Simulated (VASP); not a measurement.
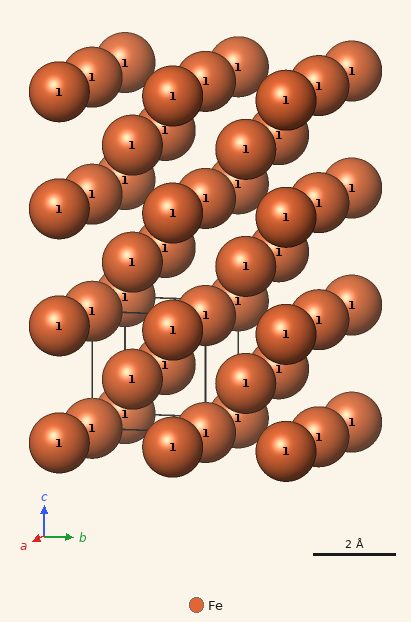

**Figure 1.** The structure as given in the input (spheres-only view of the cell 2 times as large as that of the calculation, set on its symmetry axes, repeated 2 × 2 × 3, seen slightly off an axis; atoms are numbered from 1 in the order of the input).

**Run report: Fe, geometry relaxation (part 1 of 2)**

The run: geometry relaxation of Fe (Im-3m, 1 atom in the cell). Method and program: Kohn-Sham DFT of a periodic cell, PBE, VASP PAW PBE potentials, recommended, spin-polarised (VASP 6.6.1).

The structure derives from an entry of the Crystallography Open Database.

INCAR
```
ALGO = Normal ; EDIFF = 1E-7
EDIFFG = -0.002 ; ENCUT = 250
GGA = PE ; IBRION = 2
ISIF = 3 ; ISMEAR = 0
ISPIN = 2 ; LASPH = T
LCHARG = F ; LMAXMIX = 4
LORBIT = 11 ; LREAL = F
LWAVE = F ; MAGMOM = 2.5
NELM = 120 ; NSW = 80
PREC = Accurate ; SIGMA = 0.1
```

KPOINTS
```
k-points
0
Gamma
  20 20 20
```

POSCAR
```
Fe
1.0
   -1.4430000000      1.4430000000      1.4430000000
    1.4430000000     -1.4430000000      1.4430000000
    1.4430000000      1.4430000000     -1.4430000000
Fe
1
Direct
    0.0000000000      0.0000000000      0.0000000000
```

Launched with:
```bash
mpirun -np 1 vasp_std > vasp.out
```

OSZICAR
```
N       E                     dE             d eps       ncg     rms          rms(c)
DAV:   1     0.587235493274E+01    0.58724E+01   -0.26979E+03  9873   0.561E+02
DAV:   2    -0.913177871023E+01   -0.15004E+02   -0.13852E+02  9341   0.940E+01
DAV:   3    -0.924884184510E+01   -0.11706E+00   -0.11691E+00 10311   0.103E+01
DAV:   4    -0.924921382645E+01   -0.37198E-03   -0.37197E-03  9888   0.568E-01
DAV:   5    -0.924921637648E+01   -0.25500E-05   -0.25491E-05  9833   0.429E-02    0.107E+01
DAV:   6    -0.828890827198E+01    0.96031E+00   -0.14407E+01  9712   0.495E+01    0.547E+00
DAV:   7    -0.820748217605E+01    0.81426E-01   -0.10166E+00  9687   0.126E+01    0.296E+00
DAV:   8    -0.820420906783E+01    0.32731E-02   -0.11356E-02 10617   0.773E-01    0.130E+00
DAV:   9    -0.819833837628E+01    0.58707E-02   -0.89897E-03 11101   0.689E-01    0.380E-01
DAV:  10    -0.819864421218E+01   -0.30584E-03   -0.21567E-03  9457   0.458E-01    0.150E-01
DAV:  11    -0.819862058967E+01    0.23623E-04   -0.40868E-04  9727   0.231E-01    0.473E-02
DAV:  12    -0.819862369521E+01   -0.31055E-05   -0.94241E-06  9696   0.424E-02    0.146E-02
DAV:  13    -0.819862434795E+01   -0.65274E-06   -0.11311E-06  9384   0.838E-03    0.466E-03
DAV:  14    -0.819862402426E+01    0.32369E-06   -0.10747E-07  5216   0.328E-03    0.152E-03
DAV:  15    -0.819862408437E+01   -0.60109E-07   -0.13889E-08  4647   0.104E-03
   1 F= -.81986241E+01 E0= -.81960851E+01  d E =-.819862E+01  mag=     2.2937
       N       E                     dE             d eps       ncg     rms          rms(c)
DAV:   1    -0.115784681799E+02   -0.33798E+01   -0.79898E+01  9603   0.136E+02    0.201E+01
DAV:   2    -0.819683142494E+01    0.33816E+01   -0.20436E+01  9745   0.718E+01    0.116E+01
DAV:   3    -0.812530019329E+01    0.71531E-01   -0.27478E-01  9692   0.771E+00    0.593E+00
DAV:   4    -0.809048165230E+01    0.34819E-01   -0.14890E-02  9696   0.131E+00    0.130E+00
DAV:   5    -0.806070701059E+01    0.29775E-01   -0.42559E-02 10172   0.203E+00    0.269E-01
DAV:   6    -0.806153060668E+01   -0.82360E-03   -0.99336E-04  9751   0.342E-01    0.116E-01
DAV:   7    -0.806162818775E+01   -0.97581E-04   -0.24178E-04 10511   0.226E-01    0.722E-02
DAV:   8    -0.806164900014E+01   -0.20812E-04   -0.21151E-05 10357   0.586E-02    0.358E-02
DAV:   9    -0.806164080608E+01    0.81941E-05   -0.86934E-06 11169   0.350E-02    0.848E-03
DAV:  10    -0.806164045595E+01    0.35013E-06   -0.50900E-07  8771   0.931E-03    0.120E-03
DAV:  11    -0.806164046230E+01   -0.63551E-08   -0.17510E-08  4634   0.153E-03
   2 F= -.80616405E+01 E0= -.80593423E+01  d E =0.136984E+00  mag=     1.9300
       N       E                     dE             d eps       ncg     rms          rms(c)
DAV:   1    -0.984543106385E+01   -0.17838E+01   -0.37419E+01  9466   0.101E+02    0.117E+01
DAV:   2    -0.841439062221E+01    0.14310E+01   -0.15433E+01  9674   0.480E+01    0.994E+00
DAV:   3    -0.829403756914E+01    0.12035E+00   -0.82383E-01  9753   0.127E+01    0.414E+00
DAV:   4    -0.827701099557E+01    0.17027E-01   -0.10824E-02  9797   0.146E+00    0.141E+00
DAV:   5    -0.826204785546E+01    0.14963E-01   -0.20922E-02  9533   0.139E+00    0.168E-01
DAV:   6    -0.826212891794E+01   -0.81062E-04   -0.48433E-04  9445   0.253E-01    0.770E-02
DAV:   7    -0.826212932398E+01   -0.40604E-06   -0.36963E-05  9385   0.815E-02    0.387E-02
DAV:   8    -0.826214213931E+01   -0.12815E-04   -0.14178E-05  9478   0.442E-02    0.731E-03
DAV:   9    -0.826214197140E+01    0.16791E-06   -0.60288E-07  9501   0.755E-03    0.134E-03
DAV:  10    -0.826214196980E+01    0.16018E-08   -0.21497E-08  4683   0.163E-03
   3 F= -.82621420E+01 E0= -.82595939E+01  d E =-.635179E-01  mag=     2.1367
       N       E                     dE             d eps       ncg     rms          rms(c)
DAV:   1    -0.826318713498E+01   -0.10452E-02   -0.19876E-02  9554   0.220E+00    0.285E-01
DAV:   2    -0.826237629715E+01    0.81084E-03   -0.88257E-03  9696   0.123E+00    0.225E-01
DAV:   3    -0.826230238693E+01    0.73910E-04   -0.49245E-04  9715   0.306E-01    0.898E-02
DAV:   4    -0.826229439748E+01    0.79894E-05   -0.44037E-06  9718   0.283E-02    0.191E-02
DAV:   5    -0.826228794610E+01    0.64514E-05   -0.10429E-05  9790   0.261E-02    0.294E-03
DAV:   6    -0.826228757509E+01    0.37101E-06   -0.16353E-07  9378   0.457E-03    0.169E-03
DAV:   7    -0.826228734957E+01    0.22552E-06   -0.13129E-08  4625   0.150E-03    0.507E-04
DAV:   8    -0.826228724940E+01    0.10017E-06   -0.26612E-09  4615   0.561E-04    0.997E-05
DAV:   9    -0.826228724966E+01   -0.25648E-09   -0.18888E-10  4611   0.198E-04
   4 F= -.82622872E+01 E0= -.82598074E+01  d E =-.636632E-01  mag=     2.1286
       N       E                     dE             d eps       ncg     rms          rms(c)
DAV:   1    -0.826251313068E+01   -0.22588E-03   -0.50884E-03  9549   0.111E+00    0.144E-01
DAV:   2    -0.826230717068E+01    0.20596E-03   -0.22541E-03  9689   0.621E-01    0.114E-01
DAV:   3    -0.826228774421E+01    0.19426E-04   -0.12636E-04  9717   0.155E-01    0.453E-02
DAV:   4    -0.826228596224E+01    0.17820E-05   -0.11627E-06  9727   0.147E-02    0.978E-03
DAV:   5    -0.826228464980E+01    0.13124E-05   -0.26515E-06  9710   0.134E-02    0.146E-03
DAV:   6    -0.826228442933E+01    0.22047E-06   -0.40195E-08  4903   0.229E-03    0.835E-04
DAV:   7    -0.826228431281E+01    0.11652E-06   -0.36403E-09  4617   0.806E-04    0.271E-04
DAV:   8    -0.826228426475E+01    0.48060E-07   -0.82345E-10  4611   0.307E-04
   5 F= -.82622843E+01 E0= -.82598405E+01  d E =-.636602E-01  mag=     2.1247
       N       E                     dE             d eps       ncg     rms          rms(c)
DAV:   1    -0.826269858553E+01   -0.41427E-03   -0.91763E-03  9547   0.150E+00    0.195E-01
DAV:   2    -0.826231922841E+01    0.37936E-03   -0.41637E-03  9686   0.840E-01    0.156E-01
DAV:   3    -0.826228512332E+01    0.34105E-04   -0.24564E-04  9724   0.215E-01    0.606E-02
DAV:   4    -0.826228028463E+01    0.48387E-05   -0.22600E-06  9739   0.209E-02    0.133E-02
DAV:   5    -0.826227580107E+01    0.44836E-05   -0.47676E-06  9550   0.187E-02    0.198E-03
DAV:   6    -0.826227620442E+01   -0.40335E-06   -0.71586E-08  6076   0.325E-03    0.112E-03
DAV:   7    -0.826227636030E+01   -0.15588E-06   -0.56148E-09  4622   0.107E-03    0.414E-04
DAV:   8    -0.826227642660E+01   -0.66303E-07   -0.20288E-09  4612   0.474E-04
   6 F= -.82622764E+01 E0= -.82597844E+01  d E =0.783815E-05  mag=     2.1300
       N       E                     dE             d eps       ncg     rms          rms(c)
DAV:   1    -0.826244001865E+01   -0.16366E-03   -0.32868E-03  9548   0.895E-01    0.116E-01
DAV:   2    -0.826230728007E+01    0.13274E-03   -0.14630E-03  9688   0.499E-01    0.918E-02
DAV:   3    -0.826229443874E+01    0.12841E-04   -0.82641E-05  9715   0.125E-01    0.364E-02
DAV:   4    -0.826229337054E+01    0.10682E-05   -0.75369E-07  9693   0.118E-02    0.784E-03
DAV:   5    -0.826229262879E+01    0.74175E-06   -0.17150E-06  9666   0.108E-02    0.118E-03
DAV:   6    -0.826229244581E+01    0.18298E-06   -0.25674E-08  4707   0.186E-03    0.675E-04
DAV:   7    -0.826229235320E+01    0.92616E-07   -0.23712E-09  4613   0.641E-04
   7 F= -.82622924E+01 E0= -.82598290E+01  d E =-.808845E-05  mag=     2.1268
```

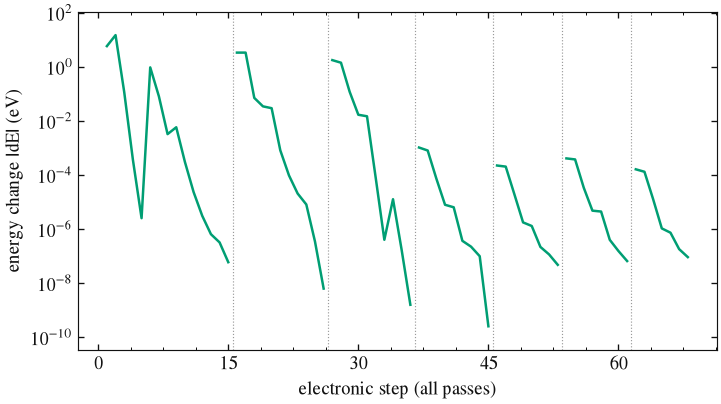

**Figure 2.** Convergence of the self-consistent field: energy change |dE| against the electronic step. Each stretch between dotted lines is the SCF of one geometry step of a relaxation. The 7 ionic steps take 7 to 15 electronic steps each. The density is held fixed in the first few steps, and dE rises again when its update begins.

Parts of OUTCAR
```
EDIFF = 1E-7
   EDIFFG = -0.002
   ENCUT = 250
   GGA = PE
   IBRION = 2
   ISIF = 3
   ISMEAR = 0
   ISPIN = 2
   LASPH = T
   LORBIT = 11
   LREAL = F
   NELM = 120
   NSW = 80
   PREC = Accurate

 ion  position               nearest neighbor table
   1  0.000  0.000  0.000-

  LATTYP: Found a body centered cubic cell.
 ALAT       =     2.8860000000

  Lattice vectors:

 A1 = (  -1.4430000000,   1.4430000000,   1.4430000000)
 A2 = (   1.4430000000,  -1.4430000000,   1.4430000000)
 A3 = (   1.4430000000,   1.4430000000,  -1.4430000000)

Analysis of symmetry for initial positions (statically):
=====================================================================
 Subroutine PRICEL returns:
 Original cell was already a primitive cell.

 Routine SETGRP: Setting up the symmetry group for a
 body centered cubic supercell.

 Subroutine GETGRP returns: Found 48 space group operations
 (whereof 48 operations were pure point group operations)
 out of a pool of 48 trial point group operations.

The static configuration has the point symmetry O_h .

Analysis of symmetry for dynamics (positions and initial velocities):
=====================================================================
 Subroutine PRICEL returns:
 Original cell was already a primitive cell.

 Routine SETGRP: Setting up the symmetry group for a
 body centered cubic supercell.

 Subroutine GETGRP returns: Found 48 space group operations
 (whereof 48 operations were pure point group operations)
 out of a pool of 48 trial point group operations.

The dynamic configuration has the point symmetry O_h .

Analysis of structural, dynamic, and magnetic symmetry:
=====================================================================
 Subroutine PRICEL returns:
 Original cell was already a primitive cell.

 Routine SETGRP: Setting up the symmetry group for a
 body centered cubic supercell.

 Subroutine GETGRP returns: Found 48 space group operations
 (whereof 48 operations were pure point group operations)
 out of a pool of 48 trial point group operations.

The overall configuration has the point symmetry O_h .

 Subroutine INISYM returns: Found 48 space group operations
 (whereof 48 operations are pure point group operations),
 and found     1 'primitive' translations

----------------------------------------------------------------------------------------

                                     Primitive cell

  volume of cell :      12.0187

  direct lattice vectors                    reciprocal lattice vectors
    -1.443000000  1.443000000  1.443000000     0.000000000  0.346500347  0.346500347
     1.443000000 -1.443000000  1.443000000     0.346500347  0.000000000  0.346500347
     1.443000000  1.443000000 -1.443000000     0.346500347  0.346500347  0.000000000

  length of vectors
     2.499349315  2.499349315  2.499349315     0.490025489  0.490025489  0.490025489

  position of ions in fractional coordinates (direct lattice)
     0.000000000  0.000000000  0.000000000

  ion indices of the primitive-cell ions
   primitive index   ion index
                 1           1

----------------------------------------------------------------------------------------

 KPOINTS: k-points

Automatic generation of k-mesh.
 Grid dimensions read from file:
 generate k-points for:   20   20   20

 Generating k-lattice:

  Cartesian coordinates                     Fractional coordinates (reciprocal lattice)
     0.000000000  0.017325017  0.017325017     0.050000000  0.000000000  0.000000000
     0.017325017  0.000000000  0.017325017     0.000000000  0.050000000  0.000000000
     0.017325017  0.017325017  0.000000000     0.000000000  0.000000000  0.050000000

  Length of vectors
     0.024501274  0.024501274  0.024501274

  Shift w.r.t. Gamma in fractional coordinates (k-lattice)
     0.000000000  0.000000000  0.000000000

 Subroutine IBZKPT returns following result:
 ===========================================

 Found    256 irreducible k-points:

 Following reciprocal coordinates:
            Coordinates               Weight
  0.000000  0.000000  0.000000      1.000000
  0.050000  0.000000  0.000000     12.000000
  0.100000  0.000000  0.000000     12.000000
  0.150000  0.000000  0.000000     12.000000
  0.200000  0.000000  0.000000     12.000000
  0.250000  0.000000  0.000000     12.000000
  0.300000  0.000000  0.000000     12.000000
  0.350000  0.000000  0.000000     12.000000
  0.400000  0.000000  0.000000     12.000000
  0.450000  0.000000  0.000000     12.000000
  0.500000  0.000000  0.000000      6.000000
  0.050000  0.050000  0.000000     24.000000
  0.100000  0.050000  0.000000     48.000000
  0.150000  0.050000  0.000000     48.000000
  0.200000  0.050000  0.000000     48.000000
  0.250000  0.050000  0.000000     48.000000
  0.300000  0.050000 -0.000000     48.000000
  0.350000  0.050000 -0.000000     48.000000
  0.400000  0.050000  0.000000     48.000000
  0.450000  0.050000  0.000000     48.000000
  0.100000  0.100000  0.000000     24.000000
  0.150000  0.100000 -0.000000     48.000000
  0.200000  0.100000  0.000000     48.000000
  0.250000  0.100000  0.000000     48.000000
 [... further k-points ...]
   k-points           NKPTS =    256   k-points in BZ     NKDIM =    256   number of bands    NBANDS=      9
   number of dos      NEDOS =    301   number of ions     NIONS =      1
   total plane-waves  NPLWV =   2744
   dimension x,y,z NGX =    14 NGY =   14 NGZ =   14
   dimension x,y,z NGXF=    28 NGYF=   28 NGZF=   28
   ions per type =               1
   NGX,Y,Z   is equivalent  to a cutoff of   9.31,  9.31,  9.31 a.u.
   NGXF,Y,Z  is equivalent  to a cutoff of  18.62, 18.62, 18.62 a.u.
 SYSTEM =  unknown system
   PREC   = accura    normal or accurate (medium, high low for compatibility)
   ISTART =      0    job   : 0-new  1-cont  2-samecut
   ICHARG =      2    charge: 1-file 2-atom 10-const
   ISPIN  =      2    spin polarized calculation?
   LNONCOLLINEAR =      F non collinear calculations
   LSORBIT =      F    spin-orbit coupling
   LASPH  =      T    aspherical Exc in radial PAW
   ENCUT  =  250.0 eV  18.37 Ry    4.29 a.u.   3.22  3.22  3.22*2*pi/ulx,y,z
   NELM   =    120;   NELMIN=  2; NELMDL= -5     # of ELM steps
   EDIFF  = 0.1E-06   stopping-criterion for ELM
   LREAL  =      F    real-space projection
   EDIFFG = -.2E-02   stopping-criterion for IOM
   NSW    =     80    number of steps for IOM
   IBRION =      2    ionic relax: 0-MD 1-quasi-New 2-CG
   NFREE  =      1    steps in history (QN), initial steepest desc. (CG)
   ISIF   =      3    stress and relaxation
   ISYM   =      2    0-nonsym 1-usesym 2-fastsym
   POTIM  = 0.5000    time-step for ionic-motion
   TEBEG  =    0.0;   TEEND  =   0.0 temperature during run
   PSTRESS=    0.0 pullay stress
   NELECT =       8.0000    total number of electrons
   NUPDOWN=      -1.0000    fix difference up-down
   EMIN   =  10.00;   EMAX   =-10.00  energy-range for DOS
   EFERMI =   0.00;   METHOD = LEGACY
   ISMEAR =     0;   SIGMA  =   0.10  broadening in eV -4-tet -1-fermi 0-gaus
   EFERMI_NEDOS =   21; number of points for ismear=-14 and -15
   IALGO  =     38    algorithm
   IMIX   =      4    mixing-type and parameters
     AMIX     =   0.40;   BMIX     =  1.00
     AMIX_MAG =   1.60;   BMIX_MAG =  1.00
  volume/ion in A,a.u.               =      12.02        81.11
  Fermi-wavevector in a.u.,A,eV,Ry     =   1.429394  2.701162 27.798962  2.043166
  Thomas-Fermi vector in A             =   2.549352
   LORBIT       =     11    0 simple, 1 ext, 2 COOP (PROOUT), +10 PAW based schemes
   GGA     = PE    functional components
   LHFCALC =     F    Hartree Fock is set to
   AEXX    =    0.0000 exact exchange contribution
   IVDW    =     0    specifies the selected vdW correction
   LEPSILON=     F    determine dielectric tensor
   LRPA    =     F    only Hartree local field effects (RPA)
 conjugate gradient relaxation of ions
 spin polarized calculation
 Gauss-broadening in eV      SIGMA  =   0.10
  energy-cutoff  :      250.00
  volume of cell :       12.02
 maximum number of plane-waves:       116
 NGX is ok and might be reduce to    14
   NGX =  7   NGY =  7   NGZ =  7

--------------------------------------- Ionic step        1  -------------------------------------------

 number of electron       7.9999966 magnetization       2.2937083

 Free energy of the ion-electron system (eV)
  ---------------------------------------------------
  ext. energy  EPLUGINS =         0.00000000
  ---------------------------------------------------
  free energy    TOTEN  =        -8.19862408 eV

  energy without entropy =       -8.19354615  energy(sigma->0) =       -8.19608512

------------------------ aborting loop because EDIFF is reached ----------------------------------------

  FORCE on cell =-STRESS in cart. coord.  units (eV):
  Direction    XX          YY          ZZ          XY          YZ          ZX
  --------------------------------------------------------------------------------------
  -------------------------------------------------------------------------------------
  Total       -1.5145106     -1.5145106     -1.5145106     -0.0000000     -0.0000000     -0.0000000
  in kB     -201.8942381   -201.8942381   -201.8942381     -0.0000000     -0.0000000     -0.0000000
  external PRESSURE =    -201.8942381 kB  Pullay stress =       0.0000000 kB

 VOLUME and BASIS-vectors are now :
 -----------------------------------------------------------------------------
  energy-cutoff  :      250.00
  volume of cell :       12.02
      direct lattice vectors                 reciprocal lattice vectors
    -1.443000000  1.443000000  1.443000000     0.000000000  0.346500347  0.346500347
     1.443000000 -1.443000000  1.443000000     0.346500347  0.000000000  0.346500347
     1.443000000  1.443000000 -1.443000000     0.346500347  0.346500347  0.000000000

 POSITION                                       TOTAL-FORCE (eV/Angst)
 -----------------------------------------------------------------------------------
      0.00000      0.00000      0.00000         0.000000      0.000000      0.000000
 -----------------------------------------------------------------------------------
    total drift:                               -0.000000     -0.000000      0.000000

  FREE ENERGIE OF THE ION-ELECTRON SYSTEM (eV)
  ---------------------------------------------------
  free  energy   TOTEN  =        -8.1986240844 eV

  energy  without entropy=       -8.1935461469  energy(sigma->0) =       -8.19608512
```

Timing: the PBE cell relaxation behind this needed 1.7 min of wall time on one MPI rank of AMD EPYC 7R13 (Zen 3). The host was shared with other jobs, which can slow a run.

Refining the calculation:

A setting needs another look in the VASP run above. ENCUT = 250 eV lies below the default cutoff (ENMAX) of the Fe potential. An incomplete basis shows most in the stress, where it acts as a false pressure (Pulay stress), and so also in a relaxed cell. The usual choice for stresses is about 1.3 times the largest ENMAX.

So the calculation was run again with this line in the INCAR, and nothing else changed:

```
ENCUT = 360
```

|  | first run | second run |
| --- | --- | --- |
| relaxed volume per atom (Å³) | 11.03 | 11.32 |
| relaxed length of the first cell vector (Å) | 2.429 | 2.450 |
| size of the cell's net moment (μB) | 2.13 | 2.19 |

With the change the relaxed volume per atom grows by 0.29 Å³ (2.6 %) and the net moment rises by 0.06 μB. As far as this setting goes, the second run's values are the better ones. The other settings and the input cell are as before, and weren't tested.

Both runs used VASP 6.6.1, the later one in a build with local bug fixes that don't change this comparison. The second took 111 s on one core of an Intel Xeon Platinum 8375C, on a shared host.
